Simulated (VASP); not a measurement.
# Geometry relaxation of MgO$_{2}$ (part 3 of 4)

MgO$_{2}$ (I4/mcm, 6 atoms in the cell); Kohn-Sham DFT of a periodic cell, LDA, VASP PAW LDA potentials, recommended, no spin polarisation (VASP 6.6.1); cutoff 350 eV, 6×6×6 k-mesh, Gaussian smearing of 0.02 eV. The structure was built on a prototype by a generator; it need not be a known phase.

Geometry of the input (Å; fractional positions):
```
-1.9541  1.9541  2.2781
1.9541  -1.9541  2.2781
1.9541  1.9541  -2.2781
Mg 0.2500  0.2500  0.0000
Mg 0.7500  0.7500  0.0000
O  0.1245  0.6245  0.7491
O  0.6245  0.8755  0.5000
O  0.8755  0.3755  0.2509
O  0.3755  0.1245  0.5000
```

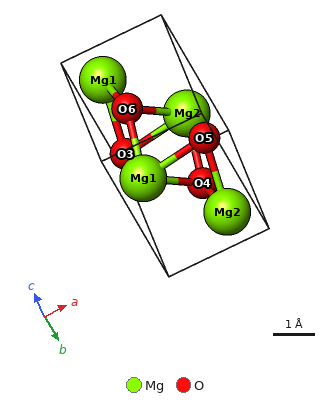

Figure 1. The geometry at step 2, counting from 0 (ball-and-stick view of the cell of the calculation, seen at an oblique angle; atoms are numbered from 1 in the order of the input).

**Parts of OUTCAR, continued**
```
 val. band max:        9.7986477624   @ k =   0.5000   0.5000   0.5000
 cond. band min:      13.8197817035   @ k =  -0.3333   0.1667  -0.0000
 fundamental gap:      4.0211339411
 Fermi energy:        10.0059461657

 k-point     1 :       0.0000    0.0000    0.0000
  band No.  band energies     occupation
      1     -16.9961      2.00000
      2     -13.1820      2.00000
      3      -6.8645      2.00000
      4      -6.8645      2.00000
      5       0.0350      2.00000
      6       0.1664      2.00000
      7       1.1796      2.00000
      8       1.7872      2.00000
      9       1.7872      2.00000
     10       3.8070      2.00000
     11       4.9204      2.00000
     12       5.4167      2.00000
     13       5.4167      2.00000
     14       9.1519      2.00000
     15      15.4069      0.00000
     16      15.4069      0.00000
     17      19.0807      0.00000
     18      21.7933      0.00000

 k-point     2 :       0.1667   -0.0000    0.0000
  band No.  band energies     occupation
      1     -16.7519      2.00000
      2     -13.4643      2.00000
      3      -6.9222      2.00000
      4      -6.8938      2.00000
      5      -0.6883      2.00000
      6      -0.5175      2.00000
      7       1.1805      2.00000
      8       2.6605      2.00000
      9       2.6779      2.00000
     10       4.1550      2.00000
     11       4.3693      2.00000
     12       5.7829      2.00000
     13       5.8558      2.00000
     14       8.8242      2.00000
     15      14.9865      0.00000
     16      15.0392      0.00000
     17      19.9498      0.00000
     18      21.9624      0.00000

 k-point     3 :       0.3333   -0.0000    0.0000
  band No.  band energies     occupation
      1     -16.0797      2.00000
      2     -14.1958      2.00000
      3      -7.0285      2.00000
      4      -6.9878      2.00000
      5      -1.4416      2.00000
      6      -1.2754      2.00000
      7       1.3812      2.00000
      8       3.0989      2.00000
      9       3.6959      2.00000
     10       3.9921      2.00000
     11       5.3259      2.00000
     12       6.5403      2.00000
     13       6.7391      2.00000
     14       7.9491      2.00000
     15      14.2473      0.00000
     16      14.2844      0.00000
     17      21.6236      0.00000
     18      22.0452      0.00000

 k-point     4 :       0.5000    0.0000    0.0000
  band No.  band energies     occupation
      1     -15.1486      2.00000
      2     -15.1486      2.00000
      3      -7.0662      2.00000
      4      -7.0662      2.00000
      5      -1.6310      2.00000
      6      -1.6310      2.00000
      7       2.0534      2.00000
      8       2.0534      2.00000
      9       4.3115      2.00000
     10       4.3115      2.00000
     11       6.6007      2.00000
     12       6.6007      2.00000
     13       7.1912      2.00000
     14       7.1912      2.00000
     15      13.8932      0.00000
     16      13.8932      0.00000
     17      21.5512      0.00000
     18      21.5512      0.00000

 k-point     5 :       0.1667    0.1667    0.0000
  band No.  band energies     occupation
      1     -16.3384      2.00000
      2     -13.8793      2.00000
      3      -7.2508      2.00000
      4      -6.9655      2.00000
      5      -1.3809      2.00000
      6       0.4093      2.00000
      7       1.6844      2.00000
      8       1.8390      2.00000
      9       3.0360      2.00000
     10       4.0655      2.00000
     11       4.2286      2.00000
     12       6.1482      2.00000
     13       6.7285      2.00000
     14       8.6431      2.00000
     15      14.2920      0.00000
     16      15.2330      0.00000
     17      21.4342      0.00000
     18      22.1786      0.00000

 [... the levels of 18 k-points are left out ...]

 k-point    24 :      -0.1667   -0.3333    0.1667
  band No.  band energies     occupation
      1     -16.0467      2.00000
      2     -14.0922      2.00000
      3      -7.2962      2.00000
      4      -7.2939      2.00000
      5      -0.4751      2.00000
      6      -0.2195      2.00000
      7       1.2827      2.00000
      8       2.6021      2.00000
      9       2.9217      2.00000
     10       3.1737      2.00000
     11       3.6481      2.00000
     12       7.0205      2.00000
     13       7.0261      2.00000
     14       9.1007      2.00000
     15      14.8842      0.00000
     16      14.9227      0.00000
     17      22.1368      0.00000
     18      22.3314      0.00000

 [... further k-points ...]

------------------------ aborting loop because EDIFF is reached ----------------------------------------

  FORCE on cell =-STRESS in cart. coord.  units (eV):
  Direction    XX          YY          ZZ          XY          YZ          ZX
  --------------------------------------------------------------------------------------
  -------------------------------------------------------------------------------------
  Total       22.2849478     22.2849478     22.1650002      0.0000000      0.0000000      0.0000000
  in kB     1042.3086252   1042.3086252   1036.6984539      0.0000000      0.0000000      0.0000000
  external PRESSURE =       0.4385681 kB  Pullay stress =    1040.0000000 kB

 VOLUME and BASIS-vectors are now :
 -----------------------------------------------------------------------------
  energy-cutoff  :      350.00
  volume of cell :       34.26
      direct lattice vectors                 reciprocal lattice vectors
    -1.947396582  1.947396582  2.258172290     0.000000000  0.256753044  0.221418004
     1.947396582 -1.947396582  2.258172290     0.256753044  0.000000000  0.221418004
     1.947396582  1.947396582 -2.258172290     0.256753044  0.256753044  0.000000000

 POSITION                                       TOTAL-FORCE (eV/Angst)
 -----------------------------------------------------------------------------------
      1.94740      1.94740     -1.12909         0.000000      0.000000     -0.000000
      1.94740      1.94740      1.12909        -0.000000      0.000000     -0.000000
      2.43318      0.48579      0.00000        -0.054985     -0.054985     -0.000000
      1.46161      0.48579      2.25817         0.054985     -0.054985     -0.000000
     -0.48579      1.46161      2.25817         0.054985      0.054985      0.000000
      0.48579      1.46161      0.00000        -0.054985      0.054985     -0.000000
 -----------------------------------------------------------------------------------
    total drift:                                0.000000      0.000000     -0.000000

  FREE ENERGIE OF THE ION-ELECTRON SYSTEM (eV)
  ---------------------------------------------------
  free  energy   TOTEN  =       -32.3376418450 eV

  energy  without entropy=      -32.3376418450  energy(sigma->0) =      -32.33764184

  enthalpy is  TOTEN    =       -10.1020533131 eV   P V=       22.2355885319

--------------------------------------- Ionic step        7  -------------------------------------------

 number of electron      27.9999957 magnetization

------------------------ aborting loop because EDIFF is reached ----------------------------------------

  FORCE on cell =-STRESS in cart. coord.  units (eV):
  Direction    XX          YY          ZZ          XY          YZ          ZX
  --------------------------------------------------------------------------------------
  -------------------------------------------------------------------------------------
  Total       22.1699086     22.1699086     22.3265482      0.0000000      0.0000000      0.0000000
  in kB     1036.6977406   1036.6977406   1044.0224421      0.0000000      0.0000000      0.0000000
  external PRESSURE =      -0.8606922 kB  Pullay stress =    1040.0000000 kB

 VOLUME and BASIS-vectors are now :
 -----------------------------------------------------------------------------
  energy-cutoff  :      350.00
  volume of cell :       34.26
      direct lattice vectors                 reciprocal lattice vectors
    -1.948951517  1.948951517  2.255071260     0.000000000  0.256548198  0.221722483
     1.948951517 -1.948951517  2.255071260     0.256548198  0.000000000  0.221722483
     1.948951517  1.948951517 -2.255071260     0.256548198  0.256548198  0.000000000

 POSITION                                       TOTAL-FORCE (eV/Angst)
 -----------------------------------------------------------------------------------
      0.00000      0.00000      1.12754        -0.000000     -0.000000      0.000000
      0.00000      0.00000      3.38261        -0.000000     -0.000000      0.000000
      2.43337      0.48441      0.00000         0.073363      0.073363     -0.000000
      1.46454      0.48441      2.25507        -0.073363      0.073363      0.000000
     -0.48441      1.46454      2.25507        -0.073363     -0.073363      0.000000
      0.48441      1.46454      0.00000         0.073363     -0.073363      0.000000
 -----------------------------------------------------------------------------------
    total drift:                                0.000000      0.000000     -0.000000

  FREE ENERGIE OF THE ION-ELECTRON SYSTEM (eV)
  ---------------------------------------------------
  free  energy   TOTEN  =       -32.3424264377 eV

  energy  without entropy=      -32.3424264377  energy(sigma->0) =      -32.34242644

  enthalpy is  TOTEN    =       -10.1018986385 eV   P V=       22.2405277993

--------------------------------------- Ionic step        8  -------------------------------------------

 number of electron      27.9999956 magnetization

 Free energy of the ion-electron system (eV)
  ---------------------------------------------------
  ext. energy  EPLUGINS =         0.00000000
  ---------------------------------------------------
  free energy    TOTEN  =       -32.33998229 eV

  energy without entropy =      -32.33998229  energy(sigma->0) =      -32.33998229

 E-fermi :   9.9964     XC(G=0): -14.2103

 val. band max:        9.7998343874   @ k =   0.5000   0.5000   0.5000
 cond. band min:      13.8506408703   @ k =  -0.3333   0.1667  -0.0000
 fundamental gap:      4.0508064829
 Fermi energy:         9.9964105872

 k-point     1 :       0.0000    0.0000    0.0000
  band No.  band energies     occupation
      1     -17.0112      2.00000
      2     -13.2096      2.00000
      3      -6.8535      2.00000
      4      -6.8535      2.00000
      5       0.0139      2.00000
      6       0.1673      2.00000
      7       1.1613      2.00000
      8       1.7780      2.00000
      9       1.7780      2.00000
     10       3.8237      2.00000
     11       4.9234      2.00000
     12       5.4258      2.00000
     13       5.4258      2.00000
     14       9.1496      2.00000
     15      15.4390      0.00000
     16      15.4390      0.00000
     17      19.1025      0.00000
     18      21.7712      0.00000

 k-point     2 :       0.1667   -0.0000    0.0000
  band No.  band energies     occupation
      1     -16.7675      2.00000
      2     -13.4904      2.00000
      3      -6.9122      2.00000
      4      -6.8840      2.00000
      5      -0.7026      2.00000
      6      -0.5177      2.00000
      7       1.1652      2.00000
      8       2.6534      2.00000
      9       2.6631      2.00000
     10       4.1678      2.00000
     11       4.3717      2.00000
     12       5.7926      2.00000
     13       5.8640      2.00000
     14       8.8226      2.00000
     15      15.0181      0.00000
     16      15.0703      0.00000
     17      19.9701      0.00000
     18      21.9422      0.00000

 k-point     3 :       0.3333   -0.0000    0.0000
  band No.  band energies     occupation
      1     -16.0968      2.00000
      2     -14.2188      2.00000
      3      -7.0206      2.00000
      4      -6.9801      2.00000
      5      -1.4498      2.00000
      6      -1.2766      2.00000
      7       1.3716      2.00000
      8       3.0960      2.00000
      9       3.6910      2.00000
     10       3.9781      2.00000
     11       5.3285      2.00000
     12       6.5509      2.00000
     13       6.7476      2.00000
     14       7.9490      2.00000
     15      14.2788      0.00000
     16      14.3144      0.00000
     17      21.6289      0.00000
     18      22.0452      0.00000

 k-point     4 :       0.5000    0.0000    0.0000
  band No.  band energies     occupation
      1     -15.1683      2.00000
      2     -15.1683      2.00000
      3      -7.0594      2.00000
      4      -7.0594      2.00000
      5      -1.6348      2.00000
      6      -1.6347      2.00000
      7       2.0489      2.00000
      8       2.0489      2.00000
      9       4.3004      2.00000
     10       4.3005      2.00000
     11       6.6024      2.00000
     12       6.6024      2.00000
     13       7.1994      2.00000
     14       7.1994      2.00000
     15      13.9246      0.00000
     16      13.9246      0.00000
     17      21.5485      0.00000
     18      21.5485      0.00000

 k-point     5 :       0.1667    0.1667    0.0000
  band No.  band energies     occupation
      1     -16.3542      2.00000
      2     -13.9050      2.00000
      3      -7.2402      2.00000
      4      -6.9580      2.00000
      5      -1.3865      2.00000
      6       0.4003      2.00000
      7       1.6771      2.00000
      8       1.8261      2.00000
      9       3.0363      2.00000
     10       4.0508      2.00000
     11       4.2400      2.00000
     12       6.1592      2.00000
     13       6.7378      2.00000
     14       8.6426      2.00000
     15      14.3225      0.00000
     16      15.2653      0.00000
     17      21.4407      0.00000
     18      22.1665      0.00000

 [... the levels of 18 k-points are left out ...]

 k-point    24 :      -0.1667   -0.3333    0.1667
  band No.  band energies     occupation
      1     -16.0614      2.00000
      2     -14.1200      2.00000
      3      -7.2877      2.00000
      4      -7.2849      2.00000
      5      -0.4889      2.00000
      6      -0.2190      2.00000
      7       1.2817      2.00000
      8       2.6006      2.00000
      9       2.9084      2.00000
     10       3.1650      2.00000
     11       3.6512      2.00000
     12       7.0318      2.00000
     13       7.0372      2.00000
     14       9.1005      2.00000
     15      14.9155      0.00000
     16      14.9535      0.00000
     17      22.1253      0.00000
     18      22.3351      0.00000

 [... further k-points ...]

------------------------ aborting loop because EDIFF is reached ----------------------------------------

  FORCE on cell =-STRESS in cart. coord.  units (eV):
  Direction    XX          YY          ZZ          XY          YZ          ZX
  --------------------------------------------------------------------------------------
  -------------------------------------------------------------------------------------
  Total       22.2358207     22.2358207     22.2367647      0.0000000      0.0000000      0.0000000
  in kB     1039.9109937   1039.9109937   1039.9551430      0.0000000      0.0000000      0.0000000
  external PRESSURE =      -0.0742899 kB  Pullay stress =    1040.0000000 kB

 VOLUME and BASIS-vectors are now :
 -----------------------------------------------------------------------------
  energy-cutoff  :      350.00
  volume of cell :       34.26
      direct lattice vectors                 reciprocal lattice vectors
    -1.948066136  1.948066136  2.256836988     0.000000000  0.256664797  0.221549010
     1.948066136 -1.948066136  2.256836988     0.256664797  0.000000000  0.221549010
     1.948066136  1.948066136 -2.256836988     0.256664797  0.256664797  0.000000000

 POSITION                                       TOTAL-FORCE (eV/Angst)
 -----------------------------------------------------------------------------------
      1.94807      1.94807     -1.12842        -0.000000      0.000000      0.000000
      1.94807      1.94807      1.12842        -0.000000     -0.000000      0.000000
      2.43326      0.48520      0.00000        -0.000024     -0.000024     -0.000000
      1.46287      0.48520      2.25684         0.000024     -0.000024      0.000000
     -0.48520      1.46287      2.25684         0.000024      0.000024      0.000000
      0.48520      1.46287      0.00000        -0.000024      0.000024     -0.000000
 -----------------------------------------------------------------------------------
    total drift:                                0.000000      0.000000     -0.000000

  FREE ENERGIE OF THE ION-ELECTRON SYSTEM (eV)
  ---------------------------------------------------
  free  energy   TOTEN  =       -32.3399822854 eV

  energy  without entropy=      -32.3399822854  energy(sigma->0) =      -32.33998229

  enthalpy is  TOTEN    =       -10.1022584203 eV   P V=       22.2377238651

 reached required accuracy - stopping structural energy minimisation
```

**CONTCAR**
```
MgO2
   1.00000000000000
    -1.9480661363905878    1.9480661363905878    2.2568369875561092
     1.9480661363905878   -1.9480661363905878    2.2568369875561092
     1.9480661363905878    1.9480661363905878   -2.2568369875561092
  Mg              O
     2     4
Direct
     0.2500000000000000    0.2500000000000000    1.0000000000000000
     0.7500000000000000    0.7500000000000000    1.0000000000000000
     0.1245325095015748    0.6245325095015750    0.7490650190031424
     0.6245325095015750    0.8754674904984250    0.5000000000000000
     0.8754674904984250    0.3754674904984253    0.2509349809968504
     0.3754674904984253    0.1245325095015748    0.5000000000000000

  0.00000000E+00  0.00000000E+00  0.00000000E+00
  0.00000000E+00  0.00000000E+00  0.00000000E+00
  0.00000000E+00  0.00000000E+00  0.00000000E+00
  0.00000000E+00  0.00000000E+00  0.00000000E+00
  0.00000000E+00  0.00000000E+00  0.00000000E+00
  0.00000000E+00  0.00000000E+00  0.00000000E+00
```

**Trajectory as extended XYZ (Å, eV, eV/Å), 8 frames, from step=0 to step=7**
```
6
Lattice="-1.9541 1.9541 2.2781 1.9541 -1.9541 2.2781 1.9541 1.9541 -2.2781" Properties=species:S:1:pos:R:3:forces:R:3 step=0 energy=-32.66611
Mg    0.0000    0.0000    1.1390    0.0000   0.0000   0.0000
Mg    0.0000    0.0000    3.4171    0.0000   0.0000   0.0000
O     2.4408    0.4867    0.0000    0.0168   0.0168   0.0000
O     1.4674    0.4867    2.2781   -0.0168   0.0168   0.0000
O    -0.4867    1.4674    2.2781   -0.0168  -0.0168   0.0000
O     0.4867    1.4674    0.0000    0.0168  -0.0168   0.0000
6
Lattice="-1.9197 1.9197 2.2182 1.9197 -1.9197 2.2182 1.9197 1.9197 -2.2182" Properties=species:S:1:pos:R:3:forces:R:3 step=1 energy=-31.14246
Mg    1.9197    1.9197   -1.1091    0.0000   0.0000   0.0000
Mg    1.9197    1.9197    1.1091    0.0000   0.0000   0.0000
O     2.3987    0.4789    0.0000    0.0518   0.0518   0.0000
O     1.4408    0.4789    2.2182   -0.0518   0.0518   0.0000
O    -0.4789    1.4408    2.2182   -0.0518  -0.0518   0.0000
O     0.4789    1.4408    0.0000    0.0518  -0.0518   0.0000
6
Lattice="-1.9455 1.9455 2.2631 1.9455 -1.9455 2.2631 1.9455 1.9455 -2.2631" Properties=species:S:1:pos:R:3:forces:R:3 step=2 energy=-32.34194
Mg    0.0000    0.0000    1.1316    0.0000   0.0000   0.0000
Mg    0.0000    0.0000    3.3947    0.0000   0.0000   0.0000
O     2.4302    0.4847    0.0000    0.0285   0.0285   0.0000
O     1.4608    0.4847    2.2631   -0.0285   0.0285   0.0000
O    -0.4847    1.4608    2.2631   -0.0285  -0.0285   0.0000
O     0.4847    1.4608    0.0000    0.0285  -0.0285   0.0000
6
Lattice="-1.9453 1.9453 2.2628 1.9453 -1.9453 2.2628 1.9453 1.9453 -2.2628" Properties=species:S:1:pos:R:3:forces:R:3 step=3 energy=-32.33424
Mg    1.9453    1.9453   -1.1314    0.0000   0.0000   0.0000
Mg    1.9453    1.9453    1.1314    0.0000   0.0000   0.0000
O     2.4300    0.4847    0.0000    0.0284   0.0284   0.0000
O     1.4606    0.4847    2.2628   -0.0284   0.0284   0.0000
O    -0.4847    1.4606    2.2628   -0.0284  -0.0284   0.0000
O     0.4847    1.4606    0.0000    0.0284  -0.0284   0.0000
6
Lattice="-1.9497 1.9497 2.2531 1.9497 -1.9497 2.2531 1.9497 1.9497 -2.2531" Properties=species:S:1:pos:R:3:forces:R:3 step=4 energy=-32.33890
Mg    0.0000    0.0000    1.1266    0.0000   0.0000   0.0000
Mg    0.0000    0.0000    3.3797    0.0000   0.0000   0.0000
O     2.4367    0.4870    0.0000   -0.1445  -0.1445   0.0000
O     1.4627    0.4870    2.2531    0.1445  -0.1445   0.0000
O    -0.4870    1.4627    2.2531    0.1445   0.1445   0.0000
O     0.4870    1.4627    0.0000   -0.1445   0.1445   0.0000
```

(Continued in part 4 of 4.)

The LDA cell relaxation behind this (6 atoms in its input) took 7.4 s on 4 MPI ranks of Intel Xeon 6975P-C (Granite Rapids). Launch command: `mpirun -np 4 vasp_std > vasp.out`. The host was shared with other jobs, which can slow a run.

Checking the settings:

There is a fault in the input of the VASP run above. ENCUT = 350 eV lies below the default cutoff (ENMAX) of the O potential. An incomplete basis shows most in the stress, where it acts as a false pressure (Pulay stress), and so also in a relaxed cell. The usual choice for stresses is about 1.3 times the largest ENMAX.

The run was repeated with this line in the INCAR, all else as before:

```
ENCUT = 520
```

|  | first run | second run |
| --- | --- | --- |
| relaxed volume per atom (Å³) | 5.71 | 6.00 |
| relaxed length of the first cell vector (Å) | 3.561 | 3.625 |
| gap on the k mesh (eV) | 4.05 | 3.85 |

With the change the relaxed volume per atom grows by 0.29 Å³ (5.1 %) and the gap falls by 0.20 eV. As far as this setting goes, the second run's values are the better ones. The other settings and the input cell are as before, and weren't tested.

Both runs used VASP 6.6.1, the later one in a build with local bug fixes that don't change this comparison. The second took 37 s on one core of an Intel Xeon 6975P-C, on a shared host.
